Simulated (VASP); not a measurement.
# SiMo3 (Pm-3n) in VASP: single point with PBE

Aim: the single point of SiMo3 with PBE.

Everything below comes from runs of VASP 6.6.1. Logs are shortened: lines on timing, memory, paths and dates and some standing lists are left out, and cuts for length are marked.

## Step 1: The crystal as given

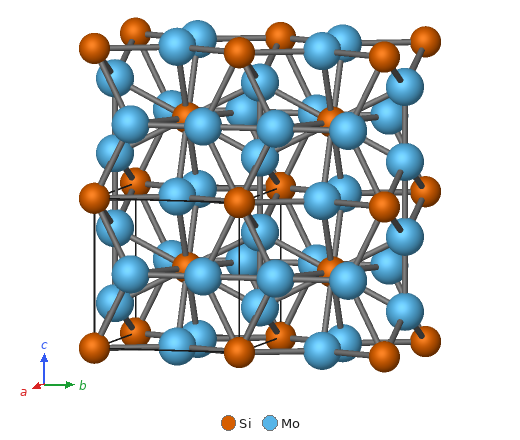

The structure, seen slightly off an axis (silicon orange, molybdenum blue).

The cell was built by a generator and needn't be a form met in nature.

## Step 2: Single point, PBE

File INCAR:

```
PREC = Normal
ENCUT = 520
EDIFF = 1E-5
ISMEAR = 0
SIGMA = 0.15
LREAL = Auto
LASPH = T
NELM = 80
ALGO = Fast
ISIF = 2
LWAVE = F
LCHARG = F
GGA = PE
```

File KPOINTS:

```
regular mesh
0
Gamma
  5 5 5
```

File POSCAR:

```
SiMo3
1.0
    4.9093800000      0.0000000000      0.0000000000
    0.0000000000      4.9093800000      0.0000000000
    0.0000000000      0.0000000000      4.9093800000
Si Mo
2 6
Direct
    0.0000000000      0.0000000000      0.0000000000
    0.5000000000      0.5000000000      0.5000000000
    0.2500000000      0.5000000000      0.0000000000
    0.7500000000      0.5000000000      0.0000000000
    0.0000000000      0.2500000000      0.5000000000
    0.0000000000      0.7500000000      0.5000000000
    0.5000000000      0.0000000000      0.2500000000
    0.5000000000      0.0000000000      0.7500000000
```

Potentials or basis: VASP PAW PBE potentials, release 64 (Si, Mo_sv).

Run with:

```sh
cat potpaw_PBE.64/Si/POTCAR potpaw_PBE.64/Mo_sv/POTCAR > POTCAR
mpirun -np 1 vasp_std > vasp.out
```

OUTCAR:

```text
PREC = Normal
   ENCUT = 520
   EDIFF = 1E-5
   ISMEAR = 0
   LREAL = Auto
   LASPH = T
   NELM = 80
   ISIF = 2
   GGA = PE

 ion  position               nearest neighbor table
   1  0.000  0.000  0.000-   3 2.74   4 2.74   5 2.74   6 2.74   7 2.74   8 2.74   5 2.74   6 2.74
                             3 2.74   4 2.74   7 2.74   8 2.74
   2  0.500  0.500  0.500-   3 2.74   4 2.74   5 2.74   6 2.74   7 2.74   8 2.74   3 2.74   4 2.74
                             7 2.74   8 2.74   5 2.74   6 2.74
   3  0.250  0.500  0.000-   4 2.45   4 2.45   1 2.74   2 2.74   1 2.74   2 2.74   8 3.01   5 3.01
                             5 3.01   6 3.01   6 3.01   7 3.01   8 3.01   7 3.01
   4  0.750  0.500  0.000-   3 2.45   3 2.45   1 2.74   2 2.74   1 2.74   2 2.74   8 3.01   5 3.01
                             5 3.01   6 3.01   6 3.01   7 3.01   8 3.01   7 3.01
   5  0.000  0.250  0.500-   6 2.45   6 2.45   1 2.74   1 2.74   2 2.74   2 2.74   8 3.01   4 3.01
                             3 3.01   4 3.01   3 3.01   7 3.01   7 3.01   8 3.01
   6  0.000  0.750  0.500-   5 2.45   5 2.45   1 2.74   1 2.74   2 2.74   2 2.74   8 3.01   4 3.01
                             3 3.01   4 3.01   3 3.01   7 3.01   7 3.01   8 3.01
   7  0.500  0.000  0.250-   8 2.45   8 2.45   1 2.74   2 2.74   2 2.74   1 2.74   3 3.01   4 3.01
                             5 3.01   3 3.01   4 3.01   6 3.01   5 3.01   6 3.01
   8  0.500  0.000  0.750-   7 2.45   7 2.45   1 2.74   2 2.74   2 2.74   1 2.74   3 3.01   4 3.01
                             5 3.01   3 3.01   4 3.01   6 3.01   5 3.01   6 3.01

  LATTYP: Found a simple cubic cell.
 ALAT       =     4.9093800000

  Lattice vectors:

 A1 = (   4.9093800000,   0.0000000000,   0.0000000000)
 A2 = (   0.0000000000,   4.9093800000,   0.0000000000)
 A3 = (   0.0000000000,   0.0000000000,   4.9093800000)

Analysis of symmetry for initial positions (statically):
=====================================================================
 Subroutine PRICEL returns:
 Original cell was already a primitive cell.

 Routine SETGRP: Setting up the symmetry group for a
 simple cubic supercell.

 Subroutine GETGRP returns: Found 48 space group operations
 (whereof 24 operations were pure point group operations)
 out of a pool of 48 trial point group operations.

The static configuration has the point symmetry T_h .
 The point group associated with its full space group is O_h .

Analysis of symmetry for dynamics (positions and initial velocities):
=====================================================================
 Subroutine PRICEL returns:
 Original cell was already a primitive cell.

 Routine SETGRP: Setting up the symmetry group for a
 simple cubic supercell.

 Subroutine GETGRP returns: Found 48 space group operations
[... 113 lines left out ...]
   NUPDOWN=      -1.0000    fix difference up-down
   EMIN   =  10.00;   EMAX   =-10.00  energy-range for DOS
   EFERMI =   0.00;   METHOD = LEGACY
   ISMEAR =     0;   SIGMA  =   0.15  broadening in eV -4-tet -1-fermi 0-gaus
   EFERMI_NEDOS =   21; number of points for ismear=-14 and -15
   IALGO  =     68    algorithm
   IMIX   =      4    mixing-type and parameters
     AMIX     =   0.40;   BMIX     =  1.00
     AMIX_MAG =   1.60;   BMIX_MAG =  1.00
  volume/ion in A,a.u.               =      14.79        99.81
  Fermi-wavevector in a.u.,A,eV,Ry     =   1.505373  2.844742 30.832814  2.266148
  Thomas-Fermi vector in A             =   2.616230
   LORBIT       =      0    0 simple, 1 ext, 2 COOP (PROOUT), +10 PAW based schemes
   GGA     = PE    functional components
   LHFCALC =     F    Hartree Fock is set to
   AEXX    =    0.0000 exact exchange contribution
   IVDW    =     0    specifies the selected vdW correction
   LEPSILON=     F    determine dielectric tensor
   LRPA    =     F    only Hartree local field effects (RPA)
 non-spin polarized calculation
 RMM-DIIS sequential band-by-band and
 Gauss-broadening in eV      SIGMA  =   0.15
  energy-cutoff  :      520.00
  volume of cell :      118.33
 maximum number of plane-waves:      3199
   NGX = 19   NGY = 19   NGZ = 19

 number of electron      92.0000130 magnetization

 Free energy of the ion-electron system (eV)
  ---------------------------------------------------
  entropy T*S    EENTRO =        -0.03454553
  ext. energy  EPLUGINS =         0.00000000
  ---------------------------------------------------
  free energy    TOTEN  =       -79.08658704 eV

  energy without entropy =      -79.05204151  energy(sigma->0) =      -79.06931427

 E-fermi :  12.5880     XC(G=0): -13.0461

 val. band max:       12.4929048936   @ k =   0.2000   0.2000   0.2000
 cond. band min:      12.6682680536   @ k =   0.4000   0.4000   0.2000
 fundamental gap:      0.1753631599
 Fermi energy:        12.5880192594

 k-point     1 :       0.0000    0.0000    0.0000
  band No.  band energies     occupation
      1     -48.7086      2.00000
      2     -48.5992      2.00000
      3     -48.5992      2.00000
      4     -48.2821      2.00000
      5     -48.2821      2.00000
      6     -48.2821      2.00000
[... 569 lines left out ...]
     54      14.3830      0.00000
     55      14.4710      0.00000

------------------------ aborting loop because EDIFF is reached ----------------------------------------

  FORCE on cell =-STRESS in cart. coord.  units (eV):
  Direction    XX          YY          ZZ          XY          YZ          ZX
  --------------------------------------------------------------------------------------
  -------------------------------------------------------------------------------------
  Total       -0.4750408     -0.4750408     -0.4750408     -0.0000000     -0.0000000      0.0000000
  in kB       -6.4322292     -6.4322292     -6.4322292     -0.0000000     -0.0000000      0.0000000
  external PRESSURE =      -6.4322292 kB  Pullay stress =       0.0000000 kB

 VOLUME and BASIS-vectors are now :
 -----------------------------------------------------------------------------
  energy-cutoff  :      520.00
  volume of cell :      118.33
      direct lattice vectors                 reciprocal lattice vectors
     4.909380000  0.000000000  0.000000000     0.203691709  0.000000000  0.000000000
     0.000000000  4.909380000  0.000000000     0.000000000  0.203691709  0.000000000
     0.000000000  0.000000000  4.909380000     0.000000000  0.000000000  0.203691709

 POSITION                                       TOTAL-FORCE (eV/Angst)
 -----------------------------------------------------------------------------------
      0.00000      0.00000      0.00000        -0.000000      0.000000      0.000000
      2.45469      2.45469      2.45469        -0.000000      0.000000      0.000000
      1.22734      2.45469      0.00000        -0.000000      0.000000     -0.000000
      3.68203      2.45469      0.00000         0.000000     -0.000000      0.000000
      0.00000      1.22734      2.45469        -0.000000     -0.000000      0.000000
      0.00000      3.68203      2.45469         0.000000      0.000000     -0.000000
      2.45469      0.00000      1.22734        -0.000000     -0.000000      0.000000
      2.45469      0.00000      3.68203         0.000000     -0.000000     -0.000000
 -----------------------------------------------------------------------------------
    total drift:                                0.000000     -0.000000      0.000000

  FREE ENERGIE OF THE ION-ELECTRON SYSTEM (eV)
  ---------------------------------------------------
  free  energy   TOTEN  =       -79.0865870362 eV

  energy  without entropy=      -79.0520415084  energy(sigma->0) =      -79.06931427
```

stdout:

```text
POSCAR found type information on POSCAR SiMo
 POSCAR found :  2 types and       8 ions
 scaLAPACK will be used
 -----------------------------------------------------------------------------
|                                                                             |
|                                                                             |
|     You have a (more or less) 'small supercell' and for smaller cells       |
|     it is recommended to use the reciprocal-space projection scheme!        |
|     The real-space optimization is not efficient for small cells and it     |
|     is also less accurate ...                                               |
|     Therefore, set LREAL=.FALSE. in the INCAR file.                         |
|                                                                             |
 -----------------------------------------------------------------------------

 LDA part: xc-table for (Slater+PW92), standard interpolation
 POSCAR, INCAR and KPOINTS ok, starting setup
 FFT: planning ... GRIDC
 FFT: planning ... GRID_SOFT
 FFT: planning ... GRID
 WAVECAR not read
 entering main loop
```

Run time: 51 s. Hardware: 1 thread of AMD EPYC 7R13 (Zen 3), shared host; peak memory 0.15 GiB.

What came out:

```yaml
Free_energy: -79.0866 eV
Pressure: -0.6 GPa
Band_gap_on_the_k_mesh: none (metal or under the smearing width)
```

The «fundamental gap» in VASP's log is the distance between the sampled levels on either side of the Fermi energy, which even a metal has on a finite mesh.

Refining the calculation:

The output of the VASP run above holds a warning:

```
You have a (more or less) 'small supercell' and for smaller cells
it is recommended to use the reciprocal-space projection scheme!
The real-space optimization is not efficient for small cells and it
is also less accurate ...
Therefore, set LREAL=.FALSE. in the INCAR file.
```

LREAL = Auto evaluates the projectors on a real-space grid. That approximation is meant to save time in large cells, and LREAL = .FALSE. avoids its error.

The run was repeated with this line in the INCAR, and nothing else changed:

```
LREAL = .FALSE.
```

The warning no longer appears.

|  | first run | second run |
| --- | --- | --- |
| energy per atom, σ → 0 (eV) | -9.8837 | -9.8833 |
| pressure (GPa) | -0.64 | -0.59 |

Here the changes are small in absolute terms, which could only be known by checking.

Both runs used VASP 6.6.1, the later one in a build with local bug fixes. The second took 34 s on one core of an Intel Xeon Platinum 8375C, on a shared host.
